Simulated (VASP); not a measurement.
# Workfunction calculation, with input and output: NbC (part 2 of 2)

The same run, continued: NbC (slab, 8 atoms in the cell); Kohn-Sham DFT of a periodic cell, PBE, VASP PAW PBE potentials, recommended, no spin polarisation (VASP 6.6.1); cutoff 230 eV, 13×13×1 k-mesh, methfessel-paxton of 0.1 eV. 

Geometry of the input (Å; fractional positions):
```
3.0751  0.0000  0.0000
0.0000  3.0751  0.0000
0.0000  0.0000  20.5233
Nb 0.0000  0.0000  0.3427
Nb 0.5000  0.5000  0.4492
Nb 0.0000  0.0000  0.5508
Nb 0.5000  0.5000  0.6573
C  0.5000  0.5000  0.3321
C  0.0000  0.0000  0.4421
C  0.5000  0.5000  0.5579
C  0.0000  0.0000  0.6679
```

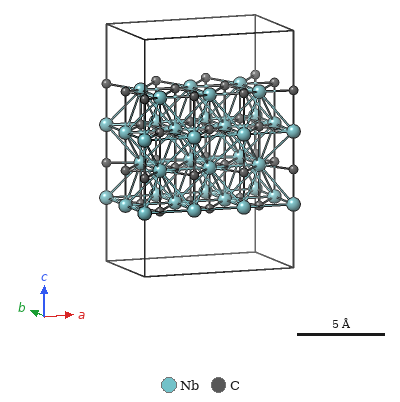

**Figure 1.** The input geometry (ball-and-stick view of the 3 × 2 repeat of the cell, with the vacuum cut short, seen slightly off an axis).

Parts of OUTCAR, continued:
```
 val. band max:        3.9398780058   @ k =   0.1538   0.0000   0.0000
 cond. band min:       3.9844311858   @ k =   0.3077   0.2308   0.0000
 fundamental gap:      0.0445531800
 Fermi energy:         3.9573049335

 k-point     1 :       0.0000    0.0000    0.0000
  band No.  band energies     occupation
      1     -51.8653      2.00000
      2     -51.7736      2.00000
      3     -51.7113      2.00000
      4     -51.6747      2.00000
      5     -28.3663      2.00000
      6     -28.1749      2.00000
      7     -27.8852      2.00000
      8     -27.8760      2.00000
      9     -27.8760      2.00000
     10     -27.6851      2.00000
     11     -27.6851      2.00000
     12     -27.5500      2.00000
     13     -27.5306      2.00000
     14     -27.5306      2.00000
     15     -27.4926      2.00000
     16     -27.4926      2.00000
     17      -9.6648      2.00000
     18      -9.0024      2.00000
     19      -8.2908      2.00000
     20      -8.1077      2.00000
     21      -1.0037      2.00000
     22      -0.9353      2.00000
     23      -0.5883      2.00000
     24       0.4051      2.00000
     25       0.5836      2.00000
     26       0.7674      2.00000
     27       1.3599      2.00000
     28       1.6017      2.00000
     29       1.6017      2.00000
     30       2.0603      2.00000
     31       2.0603      2.00000
     32       2.1506      2.00000
     33       2.6618      2.00000
     34       2.6618      2.00000
     35       3.5856      2.00000
     36       3.5856      2.00000
     37       3.8096      2.05732
     38       3.8096      2.05732
     39       4.0331      0.04312
     40       4.3746     -0.00000

 k-point     2 :       0.0769    0.0000    0.0000
  band No.  band energies     occupation
      1     -51.8598      2.00000
      2     -51.7701      2.00000
      3     -51.7089      2.00000
      4     -51.6740      2.00000
      5     -28.3538      2.00000
      6     -28.1903      2.00000
      7     -27.9275      2.00000
      8     -27.8884      2.00000
      9     -27.8662      2.00000
     10     -27.6794      2.00000
     11     -27.6773      2.00000
     12     -27.6161      2.00000
     13     -27.5287      2.00000
     14     -27.5271      2.00000
     15     -27.5035      2.00000
     16     -27.4914      2.00000
     17      -9.5540      2.00000
     18      -8.9070      2.00000
     19      -8.1879      2.00000
     20      -8.0045      2.00000
     21      -1.0911      2.00000
     22      -0.9965      2.00000
     23      -0.6452      2.00000
     24       0.2162      2.00000
     25       0.5077      2.00000
     26       0.6452      2.00000
     27       1.1569      2.00000
     28       1.2240      2.00000
     29       1.4384      2.00000
     30       1.6555      2.00000
     31       2.2582      2.00000
     32       2.4166      2.00000
     33       2.4862      2.00000
     34       2.7710      2.00000
     35       2.9058      2.00000
     36       3.3606      2.00000
     37       3.5569      2.00000
     38       3.8071      2.05513
     39       4.1139     -0.04929
     40       4.5931     -0.00000

 k-point     3 :       0.1538    0.0000    0.0000
  band No.  band energies     occupation
      1     -51.8440      2.00000
      2     -51.7603      2.00000
      3     -51.7030      2.00000
      4     -51.6732      2.00000
      5     -28.3231      2.00000
      6     -28.2449      2.00000
      7     -28.0322      2.00000
      8     -27.9126      2.00000
      9     -27.8414      2.00000
     10     -27.7280      2.00000
     11     -27.6717      2.00000
     12     -27.6659      2.00000
     13     -27.6213      2.00000
     14     -27.5176      2.00000
     15     -27.4994      2.00000
     16     -27.4882      2.00000
     17      -9.2334      2.00000
     18      -8.6342      2.00000
     19      -7.8939      2.00000
     20      -7.7131      2.00000
     21      -1.4008      2.00000
     22      -1.2187      2.00000
     23      -0.8718      2.00000
     24      -0.1673      2.00000
     25       0.2673      2.00000
     26       0.4084      2.00000
     27       0.4583      2.00000
     28       0.7056      2.00000
     29       0.8012      2.00000
     30       0.9948      2.00000
     31       1.7727      2.00000
     32       1.8817      2.00000
     33       2.6620      2.00000
     34       2.9841      2.00000
     35       3.0533      2.00000
     36       3.2169      2.00000
     37       3.7625      2.01882
     38       3.9399      1.29005
     39       4.2865     -0.00003
     40       4.8545     -0.00000

 k-point     4 :       0.2308    0.0000    0.0000
  band No.  band energies     occupation
      1     -51.8203      2.00000
      2     -51.7464      2.00000
      3     -51.6948      2.00000
      4     -51.6728      2.00000
      5     -28.3385      2.00000
      6     -28.2936      2.00000
      7     -28.1563      2.00000
      8     -27.9407      2.00000
      9     -27.8453      2.00000
     10     -27.8024      2.00000
     11     -27.7692      2.00000
     12     -27.6496      2.00000
     13     -27.6476      2.00000
     14     -27.5180      2.00000
     15     -27.5044      2.00000
     16     -27.4838      2.00000
     17      -8.7512      2.00000
     18      -8.2228      2.00000
     19      -7.4456      2.00000
     20      -7.2679      2.00000
     21      -1.9524      2.00000
     22      -1.7294      2.00000
     23      -1.1629      2.00000
     24      -0.5370      2.00000
     25      -0.2912      2.00000
     26      -0.1813      2.00000
     27      -0.0691      2.00000
     28      -0.0410      2.00000
     29       0.3290      2.00000
     30       0.4623      2.00000
     31       0.9373      2.00000
     32       0.9873      2.00000
     33       3.2605      2.00000
     34       3.4434      2.00000
     35       3.4462      2.00000
     36       3.7699      2.02349
     37       4.1650     -0.01239
     38       4.4827     -0.00000
     39       4.7049     -0.00000
     40       5.0912     -0.00000

 k-point     5 :       0.3077    0.0000    0.0000
  band No.  band energies     occupation
      1     -51.7923      2.00000
      2     -51.7321      2.00000
      3     -51.6868      2.00000
      4     -51.6743      2.00000
      5     -28.4451      2.00000
      6     -28.3617      2.00000
      7     -28.1906      2.00000
      8     -28.0388      2.00000
      9     -27.8920      2.00000
     10     -27.8803      2.00000
     11     -27.7558      2.00000
     12     -27.6475      2.00000
     13     -27.6319      2.00000
     14     -27.5520      2.00000
     15     -27.4911      2.00000
     16     -27.4815      2.00000
     17      -8.1618      2.00000
     18      -7.7336      2.00000
     19      -6.8984      2.00000
     20      -6.7296      2.00000
     21      -2.6175      2.00000
     22      -2.4377      2.00000
     23      -1.4842      2.00000
     24      -1.0483      2.00000
     25      -0.9127      2.00000
     26      -0.7496      2.00000
     27      -0.7114      2.00000
     28      -0.7061      2.00000
     29       0.0786      2.00000
     30       0.0976      2.00000
     31       0.2508      2.00000
     32       0.2640      2.00000
     33       3.7194      2.00391
     34       3.8170      2.06329
     35       4.2701     -0.00009
     36       4.4956     -0.00000
     37       4.7729     -0.00000
     38       5.3432     -0.00000
     39       5.3689     -0.00000
     40       5.4804     -0.00000

 [... the levels of 18 k-points are left out ...]

 k-point    24 :       0.3846    0.3077    0.0000
  band No.  band energies     occupation
      1     -51.7175      2.00000
      2     -51.6925      2.00000
      3     -51.6506      2.00000
      4     -51.6496      2.00000
      5     -28.3765      2.00000
      6     -28.3707      2.00000
      7     -28.2226      2.00000
      8     -28.1209      2.00000
      9     -28.0052      2.00000
     10     -27.9773      2.00000
     11     -27.9319      2.00000
     12     -27.8646      2.00000
     13     -27.7997      2.00000
     14     -27.7976      2.00000
     15     -27.6937      2.00000
     16     -27.6788      2.00000
     17      -8.2013      2.00000
     18      -8.0758      2.00000
     19      -7.0737      2.00000
     20      -7.0327      2.00000
     21      -2.1581      2.00000
     22      -1.8446      2.00000
     23      -1.3702      2.00000
     24      -0.6877      2.00000
     25      -0.6689      2.00000
     26      -0.2900      2.00000
     27      -0.2443      2.00000
     28      -0.1819      2.00000
     29       0.2282      2.00000
     30       0.4328      2.00000
     31       0.9390      2.00000
     32       1.1710      2.00000
     33       1.6818      2.00000
     34       3.4378      2.00000
     35       4.2380     -0.00053
     36       5.1673     -0.00000
     37       5.7516     -0.00000
     38       6.0037      0.00000
     39       6.6678      0.00000
     40       6.8839      0.00000

 [... further k-points ...]

------------------------ aborting loop because EDIFF is reached ----------------------------------------

  FORCE on cell =-STRESS in cart. coord.  units (eV):
  Direction    XX          YY          ZZ          XY          YZ          ZX
  --------------------------------------------------------------------------------------
  -------------------------------------------------------------------------------------
  Total      -10.9893561    -10.9893561    -18.0264220      0.0000000      0.0000000      0.0000000
  in kB      -90.7234654    -90.7234654   -148.8184983      0.0000000      0.0000000      0.0000000
  external PRESSURE =    -110.0884763 kB  Pullay stress =       0.0000000 kB

 VOLUME and BASIS-vectors are now :
 -----------------------------------------------------------------------------
  energy-cutoff  :      230.00
  volume of cell :      194.07
      direct lattice vectors                 reciprocal lattice vectors
     3.075094210  0.000000000  0.000000000     0.325193289  0.000000000  0.000000000
     0.000000000  3.075094210  0.000000000     0.000000000  0.325193289  0.000000000
     0.000000000  0.000000000 20.523260000     0.000000000  0.000000000  0.048725203

 POSITION                                       TOTAL-FORCE (eV/Angst)
 -----------------------------------------------------------------------------------
      0.00000      0.00000      7.03236        -0.000000     -0.000000     -0.001072
      1.53755      1.53755      9.21927        -0.000000      0.000000     -0.002710
      0.00000      0.00000     11.30399         0.000000      0.000000      0.002710
      1.53755      1.53755     13.49090         0.000000      0.000000      0.001072
      1.53755      1.53755      6.81667        -0.000000      0.000000     -0.006567
      0.00000      0.00000      9.07422        -0.000000     -0.000000     -0.005503
      1.53755      1.53755     11.44904        -0.000000     -0.000000      0.005503
      0.00000      0.00000     13.70659        -0.000000      0.000000      0.006567
 -----------------------------------------------------------------------------------
    total drift:                                0.000000      0.000000      0.000000

  FREE ENERGIE OF THE ION-ELECTRON SYSTEM (eV)
  ---------------------------------------------------
  free  energy   TOTEN  =       -80.0096875121 eV

  energy  without entropy=      -80.0089232882  energy(sigma->0) =      -80.00943277

 vacuum level on the upper side and lower side of the slab         7.455         7.455
```

CONTCAR:
```
NbC
   1.00000000000000
     3.0750942100000001    0.0000000000000000    0.0000000000000000
     0.0000000000000000    3.0750942100000001    0.0000000000000000
     0.0000000000000000    0.0000000000000000   20.5232600000000005
  Nb              C
     4     4
Direct
     0.0000000000000000    0.0000000000000000    0.3426533891360108
     0.5000000000000000    0.5000000000000000    0.4492106494903751
     0.0000000000000000    0.0000000000000000    0.5507893505096249
     0.5000000000000000    0.5000000000000000    0.6573466108639892
     0.5000000000000000    0.5000000000000000    0.3321436328532528
     0.0000000000000000    0.0000000000000000    0.4421431731238883
     0.5000000000000000    0.5000000000000000    0.5578568268761117
     0.0000000000000000    0.0000000000000000    0.6678563671467472

  0.00000000E+00  0.00000000E+00  0.00000000E+00
  0.00000000E+00  0.00000000E+00  0.00000000E+00
  0.00000000E+00  0.00000000E+00  0.00000000E+00
  0.00000000E+00  0.00000000E+00  0.00000000E+00
  0.00000000E+00  0.00000000E+00  0.00000000E+00
  0.00000000E+00  0.00000000E+00  0.00000000E+00
  0.00000000E+00  0.00000000E+00  0.00000000E+00
  0.00000000E+00  0.00000000E+00  0.00000000E+00
```

Summary:

```csv
quantity,value
outcome,converged
electrons treated,68
free energy,−80.0097 eV
Fermi energy of the self-consistent step,3.957 eV
gap on the k-point mesh,none (metallic)
largest force (length of the vector),0.007 eV/Å
hardware,"2 threads of Intel Xeon @ 2.90GHz (Ice Lake), 360 GiB of memory available, shared host"
wall time,83 s (CPU time 2.7 min)
peak memory,0.18 GiB
```

Refining the calculation:

A setting needs another look in the VASP run above. ENCUT = 230 eV lies below the default cutoff (ENMAX) of the C potential. An incomplete basis shows most in the stress, where it acts as a false pressure (Pulay stress), and so also in a relaxed cell. The usual choice for stresses is about 1.3 times the largest ENMAX.

So the calculation was run again with this line in the INCAR, and nothing else changed:

```
ENCUT = 520
```

|  | first run | second run |
| --- | --- | --- |
| pressure (GPa) | -11.01 | 6.61 |
| largest force on an atom (eV/Å) | 0.007 | 0.409 |

With the change the pressure rises by 17.62 GPa and the largest force rises by 0.402 eV/Å. As far as this setting goes, the second run's values are the better ones. The other settings and the input cell are as before, and weren't tested.

Both runs used VASP 6.6.1, the later one in a build with local bug fixes that don't change this comparison. The second took 267 s on one core of an Intel Xeon 6975P-C, on a shared host.

The calculation was launched with:

```sh
cat potpaw_PBE.64/Nb_sv/POTCAR potpaw_PBE.64/C/POTCAR > POTCAR
mpirun -np 2 vasp_std > vasp.out
```
